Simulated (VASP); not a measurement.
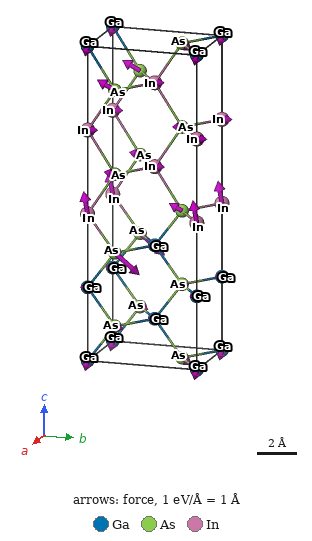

Starting geometry of an interface cell of composition InGaAs2 with the computed forces as purple arrows. The picture is a ball-and-stick view of the cell of the calculation, seen slightly off an axis.

The run lets the atoms and part of the cell move.

All numbers below come from VASP 6.6.1, Kohn-Sham DFT of a periodic cell, LDA, VASP PAW LDA potentials, recommended.

Input file:
```
SYSTEM = InGaAs2
PREC = Accurate
ENCUT = 220
EDIFF = 1E-6
ISMEAR = 0
SIGMA = 0.05
LREAL = .FALSE.
LASPH = .TRUE.
NELM = 80
ALGO = Normal
ISIF = 3
LWAVE = .FALSE.
LCHARG = .FALSE.
GGA = CA
IBRION = 2
NSW = 40
EDIFFG = -0.02
LATTICE_CONSTRAINTS = .FALSE. .FALSE. .TRUE.
KPAR = 2
```

Run as
```bash
cat potpaw_LDA.64/Ga_d/POTCAR potpaw_LDA.64/As/POTCAR potpaw_LDA.64/In_d/POTCAR > POTCAR
mpirun -np 8 vasp_std > vasp.out
```

Q: Is this structure relaxed? If not, where do the atoms go?

A: It isn't relaxed: the largest force vector, on an As atom, is 1.74 eV/Å. The final displacements follow the starting forces only in part (cosine between the two patterns 0.61). Over 28 geometry steps the energy falls by 1.083 eV per cell of the calculation. The largest force component goes from 1.4 to 0.014 eV/Å. Pressure: −8.99 GPa at the start and −4.37 GPa at the end. The largest move relative to the cell is that of an As atom, 0.16 Å roughly along [0 3 −1]. By element the largest moves are As 0.16 Å, In 0.10 Å, Ga 0.07 Å. The drawn cell changes as follows: a unchanged at 4.192 Å, b unchanged at 5.929 Å, c 16.789 → 15.876 Å (−5.4 %); the volume changes by −5.4 %. Some distances before and after: As–Ga 2.684 → 2.418 Å, As–In 2.457 → 2.600 Å, As–In 2.684 → 2.574 Å, As–Ga 2.567 → 2.483 Å. Bond angles that change, for instance: Ga–As–In 109.4° → 99.1°, Ga–As–Ga 105.8° → 98.3°, Ga–As–Ga 105.8° → 98.5°.

Run time: the LDA cell relaxation behind this (16 atoms in its input) took 1.9 min of wall time on 8 MPI ranks of Intel Xeon Platinum 8488C (Sapphire Rapids). The host was shared with other jobs.

Follow-up:

A setting needs another look in the VASP run above. ENCUT = 220 eV lies below the default cutoff (ENMAX) of the Ga_d potential. An incomplete basis shows most in the stress, where it acts as a false pressure (Pulay stress), and so also in a relaxed cell. The usual choice for stresses is about 1.3 times the largest ENMAX.

The run was repeated with this line in the INCAR, and nothing else changed:

```
ENCUT = 380
```

|  | first run | second run |
| --- | --- | --- |
| relaxed volume per atom (Å³) | 24.66 | 25.47 |
| relaxed length of the third cell vector (Å) | 15.876 | 16.397 |
| gap on the k mesh (eV) | 0.33 | 0.07 |

With the change the relaxed volume per atom grows by 0.81 Å³ (3.3 %) and the gap falls by 0.26 eV. As far as this setting goes, the second run's values are the better ones. The other settings and the input cell are as before, and weren't tested. The table's cell vectors are those of the input file, which needn't be the axes named or drawn above. Both runs hold part of the cell fixed (LATTICE_CONSTRAINTS).

Both runs used VASP 6.6.1, the later one in a build with local bug fixes that don't change this comparison. The second took 48 min on one core of an Intel Xeon Platinum 8375C, on a shared host.
